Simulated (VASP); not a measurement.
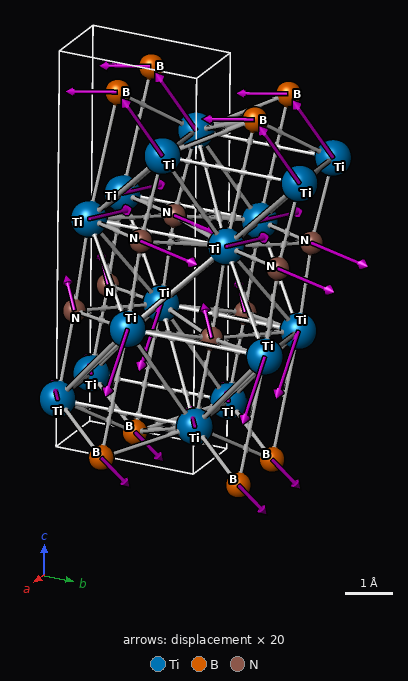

A relaxation of solid Ti$_{2}$BN (a generated structure, set up in P1). The starting structure is drawn; purple arrows show the displacements (the part carried along by the change of the cell is left out), 20 times their true length.

A ball-and-stick model of the cell of the calculation, reduced to other axes, repeated 2 × 2 × 1 with one cell outlined, seen slightly off an axis. Lengths and directions refer to the drawn axes.

The run lets cell and atoms move.

Computed with VASP, Kohn-Sham DFT of a periodic cell, PBE, VASP PAW PBE potentials, recommended.

The input:
```
SYSTEM = Ti2BN
PREC = Normal
ENCUT = 520
EDIFF = 1E-5
ISMEAR = 0
SIGMA = 0.15
LREAL = Auto
LASPH = .TRUE.
NELM = 80
ALGO = Fast
ISIF = 3
LWAVE = .FALSE.
LCHARG = .FALSE.
GGA = PE
IBRION = 2
NSW = 110
EDIFFG = -0.03
ISYM = 0
KPAR = 4
```

Command:
```bash
cat potpaw_PBE.64/Ti_sv/POTCAR potpaw_PBE.64/B/POTCAR potpaw_PBE.64/N/POTCAR > POTCAR
mpirun -np 4 vasp_std > vasp.out
```

> What happened in the run?

The largest moves relative to the cell, 0.094 Å, are those of Ti and N atoms. By element the largest moves are N 0.094 Å, Ti 0.092 Å, B 0.059 Å. Cell: a 3.044 → 3.014 Å (−1.0 %), b 3.093 → 3.142 Å (+1.6 %), c 8.699 → 8.753 Å (+0.6 %), α 98.9° → 100.3°, β 92.0° → 90.0°, γ 91.0° → 90.0°. Volume +0.9 %. Near-neighbour distances that change, for instance: Ti–Ti 2.811 → 3.006 Å, Ti–Ti 3.187 → 3.004 Å, N–Ti 2.038 → 2.177 Å, Ti–Ti 3.141 → 3.005 Å. Among the angles between lasting bonds that change: Ti–N–Ti 97.7° → 91.5°, Ti–N–Ti 170.9° → 176.8°, Ti–N–Ti 86.5° → 92.3°. Within 0.06 Å the space group is P1 at the start and Cmcm at the end; at a tighter tolerance it can be lower. After 14 geometry steps the energy has fallen by 52.2 meV per atom. The largest force component goes from 1.6 to 0.016 eV/Å. The pressure goes from 4.85 to 0.01 GPa. At step 1 the optimiser overshot: the energy rose above the start, and later steps came back.

Run time: the PBE cell relaxation behind this (8 atoms in its input) took 32 min of wall time on 4 MPI ranks of Intel Xeon 6975P-C (Granite Rapids). The host was shared with other jobs.

A closer look at the VASP input:

There is a warning in the output of the VASP run above:

```
You have a (more or less) 'small supercell' and for smaller cells
it is recommended to use the reciprocal-space projection scheme!
The real-space optimization is not efficient for small cells and it
is also less accurate ...
Therefore, set LREAL=.FALSE. in the INCAR file.
```

LREAL = Auto evaluates the projectors on a real-space grid. That approximation is meant to save time in large cells, and LREAL = .FALSE. avoids its error.

The run was repeated with this line in the INCAR, and nothing else changed:

```
LREAL = .FALSE.
```

The warning no longer appears.

|  | first run | second run |
| --- | --- | --- |
| relaxed length of the first cell vector (Å) | 8.753 | 8.755 |
| relaxed length of the second cell vector (Å) | 8.753 | 8.754 |
| relaxed length of the third cell vector (Å) | 3.014 | 3.015 |

Here the values hardly move, which could only be known by checking. The table's cell vectors are those of the input file, which needn't be the axes named or drawn above.

Both runs used VASP 6.6.1, the later one in a build with local bug fixes. The second took 169 min on one core of an Intel Xeon Platinum 8375C, on a shared host.
